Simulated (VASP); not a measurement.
**Run report: SiC, geometry relaxation (part 1 of 2)**

System: SiC (F-43m, 2 atoms in the cell).
Method: Kohn-Sham DFT of a periodic cell, PBE, VASP PAW PBE potentials, recommended, no spin polarisation (VASP 6.6.1).

The structure derives from an entry of the Crystallography Open Database.

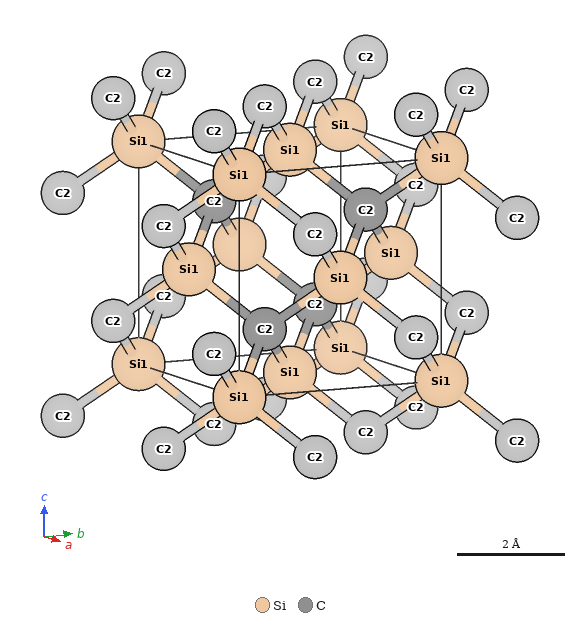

Fig. 1: The input geometry (ball-and-stick view of the cell 4 times as large as that of the calculation, set on its symmetry axes, seen at an oblique angle; neighbours outside the cell are drawn fainter; atoms are numbered from 1 in the order of the input). Near neighbours in the crystal (not all of them lie inside the picture): Si has 4 C at 1.83 Å; C has 4 Si at 1.83 Å.

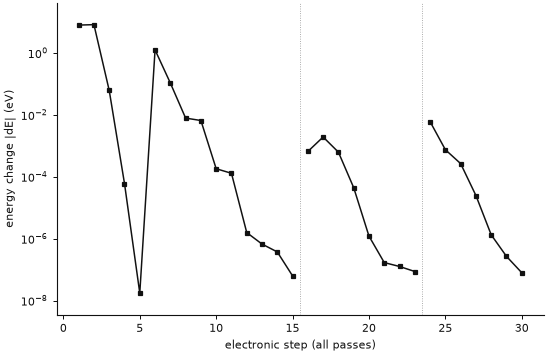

Fig. 2: Convergence of the self-consistent field: energy change |dE| against the electronic step. Each stretch between dotted lines is the SCF of one geometry step of a relaxation. The 3 ionic steps take 7 to 15 electronic steps each. The density is held fixed in the first few steps, and dE rises again when its update begins.

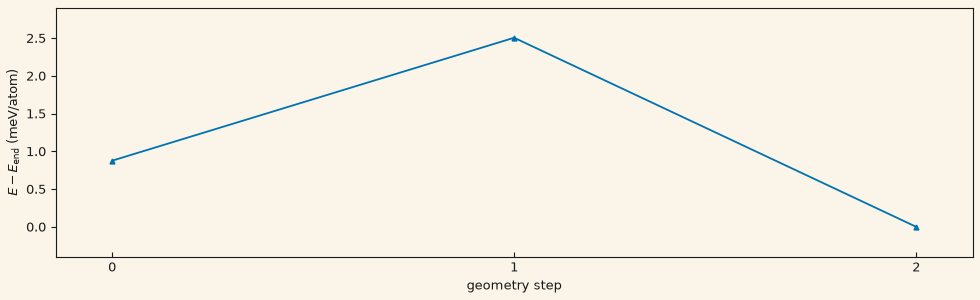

Fig. 3: Progress of the relaxation, step by step (steps are counted from 0). No atom moves by more than 0.005 Å relative to the cell. The volume changes by −1.0 %, with a = b = c 4.236 → 4.222 Å (−0.3 %). Among the contacts that change: Si1–C2 1.834 → 1.828 Å. The space group stays F-43m (No. 216). After 2 geometry steps the energy has fallen by 0.9 meV per atom. All forces vanish by symmetry, so only the cell relaxes. (Atoms are counted from 1 in the order of the input.)

The input that produced these results follows, with the program's output.

### INCAR
```
SYSTEM = SiC
ALGO     = Fast           ! electronic algorithm
EDIFF    = 1E-7           ! SCF threshold, eV
EDIFFG   = -0.002         ! ionic threshold
ENCUT    = 200            ! plane-wave cutoff, eV
GGA      = PE             ! functional
IBRION   = 2              ! ionic algorithm
ISIF     = 3              ! what is computed and relaxed
ISMEAR   = 0              ! smearing method
LASPH    = .TRUE.         ! aspherical terms in the spheres
LCHARG   = .FALSE.        ! write CHGCAR
LREAL    = .FALSE.        ! projectors in reciprocal space
LWAVE    = .FALSE.        ! write WAVECAR
NELM     = 80             ! most SCF steps
NSW      = 80             ! ionic steps
PREC     = Accurate       ! precision mode
SIGMA    = 0.02           ! smearing width, eV
```

### KPOINTS
```
k-points
0
G
  12 12 12
  0 0 0
```

### POSCAR
```
SiC                                     
1.0
    0.0000000000      2.1179490234      2.1179490234
    2.1179490234     -0.0000000000      2.1179490234
    2.1179490234      2.1179490234      0.0000000000
  Si              C             
     1     1
Direct
     0.0000000000000000    0.0000000000000000    0.0000000000000000
     0.2500000000000000    0.2500000000000000    0.2500000000000000
```

Launch command:
```bash
cat potpaw_PBE.64/Si/POTCAR potpaw_PBE.64/C/POTCAR > POTCAR
mpirun -np 1 vasp_std > vasp.out
```

### OSZICAR
```
N       E                     dE             d eps       ncg     rms          rms(c)
DAV:   1    -0.798585887848E+01   -0.79859E+01   -0.26272E+03  1304   0.411E+02
DAV:   2    -0.162388841178E+02   -0.82530E+01   -0.76645E+01  1632   0.612E+01
DAV:   3    -0.163005615384E+02   -0.61677E-01   -0.61677E-01  1360   0.615E+00
DAV:   4    -0.163006220701E+02   -0.60532E-04   -0.60532E-04  1760   0.169E-01
DAV:   5    -0.163006220875E+02   -0.17459E-07   -0.17459E-07  1408   0.199E-03    0.914E+00
RMM:   6    -0.150389691122E+02    0.12617E+01   -0.14762E+00  1152   0.823E+00    0.439E+00
RMM:   7    -0.149316555784E+02    0.10731E+00   -0.54173E-01  1152   0.521E+00    0.158E+00
RMM:   8    -0.149237691210E+02    0.78865E-02   -0.68387E-02  1152   0.204E+00    0.401E-01
RMM:   9    -0.149171814686E+02    0.65877E-02   -0.89404E-03  1152   0.698E-01    0.637E-02
RMM:  10    -0.149173634793E+02   -0.18201E-03   -0.26661E-03  1152   0.377E-01    0.787E-02
RMM:  11    -0.149172336195E+02    0.12986E-03   -0.27966E-04  1152   0.137E-01    0.160E-02
RMM:  12    -0.149172351956E+02   -0.15762E-05   -0.11617E-05  1152   0.323E-02    0.628E-03
RMM:  13    -0.149172358648E+02   -0.66913E-06   -0.38612E-06  1152   0.140E-02    0.123E-03
RMM:  14    -0.149172362375E+02   -0.37277E-06   -0.27203E-07   997   0.483E-03    0.992E-04
RMM:  15    -0.149172363003E+02   -0.62725E-07   -0.22901E-08   856   0.131E-03
   1 F= -.14917236E+02 E0= -.14917236E+02  d E =-.149172E+02
       N       E                     dE             d eps       ncg     rms          rms(c)
DAV:   1    -0.149165792483E+02    0.65699E-03   -0.13901E-01  1600   0.272E+00    0.430E-01
RMM:   2    -0.149146475324E+02    0.19317E-02   -0.12589E-03  1152   0.283E-01    0.229E-01
RMM:   3    -0.149140223020E+02    0.62523E-03   -0.75810E-04  1152   0.208E-01    0.342E-02
RMM:   4    -0.149139778120E+02    0.44490E-04   -0.64108E-05  1152   0.680E-02    0.289E-02
RMM:   5    -0.149139790221E+02   -0.12101E-05   -0.81637E-06  1152   0.241E-02    0.145E-02
RMM:   6    -0.149139791908E+02   -0.16872E-06   -0.11689E-06  1152   0.920E-03    0.242E-03
RMM:   7    -0.149139790644E+02    0.12636E-06   -0.28037E-07   972   0.416E-03    0.265E-03
RMM:   8    -0.149139789775E+02    0.86876E-07   -0.21327E-08   810   0.123E-03
   2 F= -.14913979E+02 E0= -.14913979E+02  d E =0.325732E-02
       N       E                     dE             d eps       ncg     rms          rms(c)
DAV:   1    -0.149200302469E+02   -0.60512E-02   -0.54008E-02  1296   0.169E+00    0.265E-01
RMM:   2    -0.149192807729E+02    0.74947E-03   -0.52459E-04  1152   0.188E-01    0.143E-01
RMM:   3    -0.149190145685E+02    0.26620E-03   -0.29041E-04  1152   0.129E-01    0.220E-02
RMM:   4    -0.149189898002E+02    0.24768E-04   -0.24583E-05  1152   0.425E-02    0.173E-02
RMM:   5    -0.149189884699E+02    0.13303E-05   -0.28858E-06  1152   0.146E-02    0.950E-03
RMM:   6    -0.149189882021E+02    0.26773E-06   -0.38139E-07  1056   0.537E-03    0.199E-03
RMM:   7    -0.149189882814E+02   -0.79299E-07   -0.10108E-07   845   0.248E-03
   3 F= -.14918988E+02 E0= -.14918988E+02  d E =-.175198E-02
```

### Parts of OUTCAR
```
SYSTEM = SiC
   EDIFF = 1E-7
   EDIFFG = -0.002
   ENCUT = 200
   GGA = PE
   IBRION = 2
   ISIF = 3
   ISMEAR = 0
   LASPH = .TRUE.
   LREAL = .FALSE.
   NELM = 80
   NSW = 80
   PREC = Accurate

 ion  position               nearest neighbor table
   1  0.000  0.000  0.000-   2 1.83   2 1.83   2 1.83   2 1.83
   2  0.250  0.250  0.250-   1 1.83   1 1.83   1 1.83   1 1.83

  LATTYP: Found a face centered cubic cell.
 ALAT       =     4.2358980468

  Lattice vectors:

 A1 = (   0.0000000000,   2.1179490234,   2.1179490234)
 A2 = (   2.1179490234,   0.0000000000,   2.1179490234)
 A3 = (   2.1179490234,   2.1179490234,   0.0000000000)

Analysis of symmetry for initial positions (statically):
=====================================================================
 Subroutine PRICEL returns:
 Original cell was already a primitive cell.

 Routine SETGRP: Setting up the symmetry group for a
 face centered cubic supercell.

 Subroutine GETGRP returns: Found 24 space group operations
 (whereof 24 operations were pure point group operations)
 out of a pool of 48 trial point group operations.

The static configuration has the point symmetry T_d .

Analysis of symmetry for dynamics (positions and initial velocities):
=====================================================================
 Subroutine PRICEL returns:
 Original cell was already a primitive cell.

 Routine SETGRP: Setting up the symmetry group for a
 face centered cubic supercell.

 Subroutine GETGRP returns: Found 24 space group operations
 (whereof 24 operations were pure point group operations)
 out of a pool of 48 trial point group operations.

The dynamic configuration has the point symmetry T_d .

 Subroutine INISYM returns: Found 24 space group operations
 (whereof 24 operations are pure point group operations),
 and found     1 'primitive' translations

----------------------------------------------------------------------------------------

                                     Primitive cell

  volume of cell :      19.0010

  direct lattice vectors                    reciprocal lattice vectors
     0.000000000  2.117949023  2.117949023    -0.236077448  0.236077448  0.236077448
     2.117949023  0.000000000  2.117949023     0.236077448 -0.236077448  0.236077448
     2.117949023  2.117949023  0.000000000     0.236077448  0.236077448 -0.236077448

  length of vectors
     2.995232233  2.995232233  2.995232233     0.408898134  0.408898134  0.408898134

  position of ions in fractional coordinates (direct lattice)
     0.000000000  0.000000000  0.000000000
     0.250000000  0.250000000  0.250000000

  ion indices of the primitive-cell ions
   primitive index   ion index
                 1           1
                 2           2

----------------------------------------------------------------------------------------

 KPOINTS: k-points

Automatic generation of k-mesh.
 Grid dimensions read from file:
 generate k-points for:   12   12   12

 Generating k-lattice:

  Cartesian coordinates                     Fractional coordinates (reciprocal lattice)
    -0.019673121  0.019673121  0.019673121     0.083333333  0.000000000  0.000000000
     0.019673121 -0.019673121  0.019673121     0.000000000  0.083333333  0.000000000
     0.019673121  0.019673121 -0.019673121     0.000000000  0.000000000  0.083333333

  Length of vectors
     0.034074845  0.034074845  0.034074845

  Shift w.r.t. Gamma in fractional coordinates (k-lattice)
     0.000000000  0.000000000  0.000000000

 Subroutine IBZKPT returns following result:
 ===========================================

 Found     72 irreducible k-points:

 Following reciprocal coordinates:
            Coordinates               Weight
  0.000000  0.000000  0.000000      1.000000
  0.083333  0.000000  0.000000      8.000000
  0.166667  0.000000  0.000000      8.000000
  0.250000  0.000000  0.000000      8.000000
  0.333333  0.000000  0.000000      8.000000
  0.416667  0.000000  0.000000      8.000000
  0.500000  0.000000  0.000000      4.000000
  0.083333  0.083333  0.000000      6.000000
  0.166667  0.083333  0.000000     24.000000
  0.250000  0.083333  0.000000     24.000000
  0.333333  0.083333  0.000000     24.000000
  0.416667  0.083333  0.000000     24.000000
  0.500000  0.083333  0.000000     24.000000
 -0.416667  0.083333  0.000000     24.000000
 -0.333333  0.083333  0.000000     24.000000
 -0.250000  0.083333  0.000000     24.000000
 -0.166667  0.083333  0.000000     24.000000
 -0.083333  0.083333  0.000000     12.000000
  0.166667  0.166667  0.000000      6.000000
  0.250000  0.166667  0.000000     24.000000
  0.333333  0.166667  0.000000     24.000000
  0.416667  0.166667  0.000000     24.000000
  0.500000  0.166667  0.000000     24.000000
 -0.416667  0.166667  0.000000     24.000000
 [... further k-points ...]
```

(Continued in part 2 of 2.)

The PBE cell relaxation behind this (2 atoms in its input) took 3.1 s of wall time on one MPI rank of Intel Xeon 6975P-C (Granite Rapids). The host was shared with other jobs, which can slow a run.

Follow-up:

A setting needs another look in the VASP run above. ENCUT = 200 eV lies below the default cutoff (ENMAX) of the C potential. An incomplete basis shows most in the stress, where it acts as a false pressure (Pulay stress), and so also in a relaxed cell. The usual choice for stresses is about 1.3 times the largest ENMAX.

So the calculation was run again with this line in the INCAR, and nothing else changed:

```
ENCUT = 520
```

|  | first run | second run |
| --- | --- | --- |
| relaxed volume per atom (Å³) | 9.41 | 10.50 |
| relaxed length of the first cell vector (Å) | 2.986 | 3.097 |
| gap on the k mesh (eV) | 0.98 | 1.37 |

With the change the relaxed volume per atom grows by 1.09 Å³ (12 %) and the gap rises by 0.39 eV. As far as this setting goes, the second run's values are the better ones. But the second run ends far from its input cell, whose plane waves it kept, so it should be relaxed again from there. The other settings and the input cell are as before, and weren't tested. The table's cell vectors are those of the input file, which needn't be the axes named or drawn above.

Both runs used VASP 6.6.1, the later one in a build with local bug fixes that don't change this comparison. The second took 20 s on one core of an Intel Xeon 6975P-C, on a shared host.
